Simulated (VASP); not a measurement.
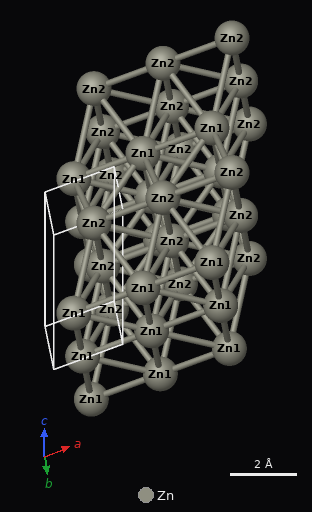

Starting structure of solid Zn (a generated structure, set up in P6_3/mmc). A ball-and-stick model of the cell of the calculation, repeated 3 × 3 × 2 with one cell outlined, seen from a free direction.

The run lets cell and atoms move.

The calculation used Kohn-Sham DFT of a periodic cell, PBE, VASP PAW PBE potentials, recommended (VASP).

Input
```
SYSTEM = Zn
ALGO     = Normal         ! electronic algorithm
EDIFF    = 1E-6           ! SCF threshold, eV
EDIFFG   = -0.005         ! ionic threshold
ENCUT    = 230            ! plane-wave cutoff, eV
GGA      = PE             ! functional
IBRION   = 2              ! ionic algorithm
ISIF     = 3              ! what is computed and relaxed
ISMEAR   = 1              ! smearing method
LASPH    = .TRUE.         ! aspherical terms in the spheres
LCHARG   = .FALSE.        ! write CHGCAR
LREAL    = .FALSE.        ! projectors in reciprocal space
LWAVE    = .FALSE.        ! write WAVECAR
NELM     = 120            ! most SCF steps
NSW      = 60             ! ionic steps
PREC     = Accurate       ! precision mode
SIGMA    = 0.1            ! smearing width, eV
```

Command:
```bash
cat potpaw_PBE.64/Zn/POTCAR > POTCAR
mpirun -np 1 vasp_std > vasp.out
```

The structure:
```
Zn
1.0
     2.62000    0.00000    0.00000
    -1.31000    2.26899    0.00000
     0.00000    0.00000    4.80000
Zn
2
Direct
  0.33333 0.66667 0.25000
  0.66667 0.33333 0.75000
```

> Where does the relaxation end?

No atom moves by more than 0.005 Å relative to the cell. Cell: a = b 2.620 → 2.556 Å (−2.5 %), c 4.800 → 4.619 Å (−3.8 %). Volume −8.4 %. Among the contacts that change: Zn1–Zn2 2.837 → 2.741 Å, Zn1–Zn1 2.620 → 2.556 Å. The space group stays P6_3/mmc (No. 194). The energy falls by 84.5 meV per atom in 14 geometry steps. All forces vanish by symmetry, so only the cell relaxes. The pressure goes from −22.47 to 0.01 GPa. At step 1 the optimiser overshot: the energy rose above the start, and later steps came back.

The end point in the same view:

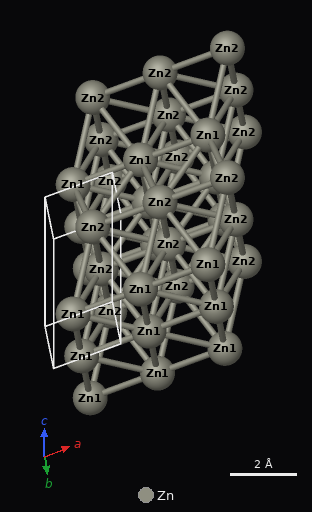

Time and hardware: the PBE cell relaxation behind this (2 atoms in its input) took 1.8 min (wall time) on one MPI rank of Intel Xeon Platinum 8488C (Sapphire Rapids). The host was shared with other jobs, which can slow a run.

Checking the settings:

There is a fault in the input of the VASP run above. ENCUT = 230 eV lies below the default cutoff (ENMAX) of the Zn potential. An incomplete basis shows most in the stress, where it acts as a false pressure (Pulay stress), and so also in a relaxed cell. The usual choice for stresses is about 1.3 times the largest ENMAX.

So the calculation was run again with this line in the INCAR, all else as before:

```
ENCUT = 360
```

|  | first run | second run |
| --- | --- | --- |
| relaxed volume per atom (Å³) | 13.06 | 15.29 |
| relaxed length of the first cell vector (Å) | 2.556 | 2.634 |
| relaxed length of the third cell vector (Å) | 4.619 | 5.090 |

With the change the relaxed volume per atom grows by 2.23 Å³ (17 %). As far as this setting goes, the second run's values are the better ones. But the second run ends far from its input cell, whose plane waves it kept, so it should be relaxed again from there. The other settings and the input cell are as before, and weren't tested.

Both runs used VASP 6.6.1, the later one in a build with local bug fixes that don't change this comparison. The second took 124 s on one core of an Intel Xeon 6975P-C, on a shared host.
